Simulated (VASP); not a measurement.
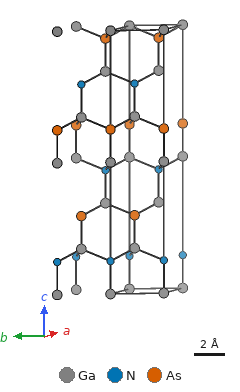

Starting structure of a crystal of Ga2AsN (a generated structure, set up in R3m). A ball-and-stick model of the conventional cell (3 times the calculation's cell), repeated 1 × 2 × 1 with one cell outlined, seen from a free direction. Lengths and directions refer to the drawn axes.

The run lets cell and atoms move.

Computed with VASP, Kohn-Sham DFT of a periodic cell, LDA, VASP PAW LDA potentials, recommended.

The input:
```
SYSTEM = Ga2AsN
ALGO     = Normal         ! electronic algorithm
EDIFF    = 1E-7           ! SCF threshold, eV
EDIFFG   = -0.02          ! ionic threshold
ENCUT    = 300            ! plane-wave cutoff, eV
GGA      = CA             ! functional
IBRION   = 2              ! ionic algorithm
ISIF     = 3              ! what is computed and relaxed
ISMEAR   = 0              ! smearing method
LASPH    = .TRUE.         ! aspherical terms in the spheres
LCHARG   = .FALSE.        ! write CHGCAR
LREAL    = .FALSE.        ! projectors in reciprocal space
LWAVE    = .FALSE.        ! write WAVECAR
NELM     = 60             ! most SCF steps
NSW      = 40             ! ionic steps
PREC     = Accurate       ! precision mode
SIGMA    = 0.02           ! smearing width, eV
```

Command:
```bash
cat potpaw_LDA.64/Ga_d/POTCAR potpaw_LDA.64/N/POTCAR potpaw_LDA.64/As/POTCAR > POTCAR
mpirun -np 1 vasp_std > vasp.out
```

The structure:
```
CELL_PARAMETERS angstrom
0.00000 -2.56430 -2.56430
-2.56430 0.00000 -2.56430
2.56430 2.56430 -5.12859
ATOMIC_POSITIONS crystal
Ga 0.50000 0.50000 0.50000
Ga 0.00000 0.00000 0.00000
N 0.87500 0.87500 0.37500
As 0.37500 0.37500 0.87500
```

Q: Predict the outcome.

A: The largest move relative to the cell is that of a Ga atom, 0.32 Å along +c. By element the largest moves are Ga 0.32 Å, As 0.08 Å, N 0.01 Å. Cell: a = b 3.626 → 3.475 Å (−4.2 %), c 17.766 → 17.713 Å (−0.3 %). Volume −8.4 %. Some distances before and after: Ga–N 2.221 → 1.908 Å, As–Ga 2.221 → 2.386 Å, Ga–N 2.221 → 2.062 Å, As–Ga 2.221 → 2.304 Å. Among the angles between lasting bonds that change: Ga–As–Ga 109.5° → 97.9°, As–Ga–As 109.5° → 97.9°, N–Ga–As 109.5° → 119.5°. The space group stays R3m (No. 160). The energy falls by 325 meV per atom in 14 geometry steps. Largest force component: 2.4 eV/Å at the start, 0.01 eV/Å at the end. Pressure: −4.47 GPa at the start and −0.01 GPa at the end. It ran on 1 thread of Intel(R) Xeon(R) 6975P-C (Granite Rapids), with other jobs on the host.

After the run, drawn alike:

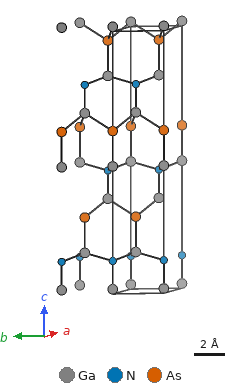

Time and hardware: the LDA cell relaxation behind this (4 atoms in its input) took 40 s of wall time on one MPI rank of Intel Xeon 6975P-C (Granite Rapids). The machine was shared with other jobs, which can slow a run.

Checking the settings:

A setting needs another look in the VASP run above. ENCUT = 300 eV lies below the default cutoff (ENMAX) of the N potential. An incomplete basis shows most in the stress, where it acts as a false pressure (Pulay stress), and so also in a relaxed cell. The usual choice for stresses is about 1.3 times the largest ENMAX.

So the calculation was run again with this line in the INCAR, all else as before:

```
ENCUT = 520
```

|  | first run | second run |
| --- | --- | --- |
| relaxed volume per atom (Å³) | 15.44 | 16.17 |
| relaxed length of the first cell vector (Å) | 3.475 | 3.526 |
| relaxed length of the third cell vector (Å) | 6.236 | 6.342 |

With the change the relaxed volume per atom grows by 0.73 Å³ (4.7 %). As far as this setting goes, the second run's values are the better ones. The other settings and the input cell are as before, and weren't tested. The table's cell vectors are those of the input file, which needn't be the axes named or drawn above.

Both runs used VASP 6.6.1, the later one in a build with local bug fixes that don't change this comparison. The second took 104 s on one core of an Intel Xeon 6975P-C, on a shared host.
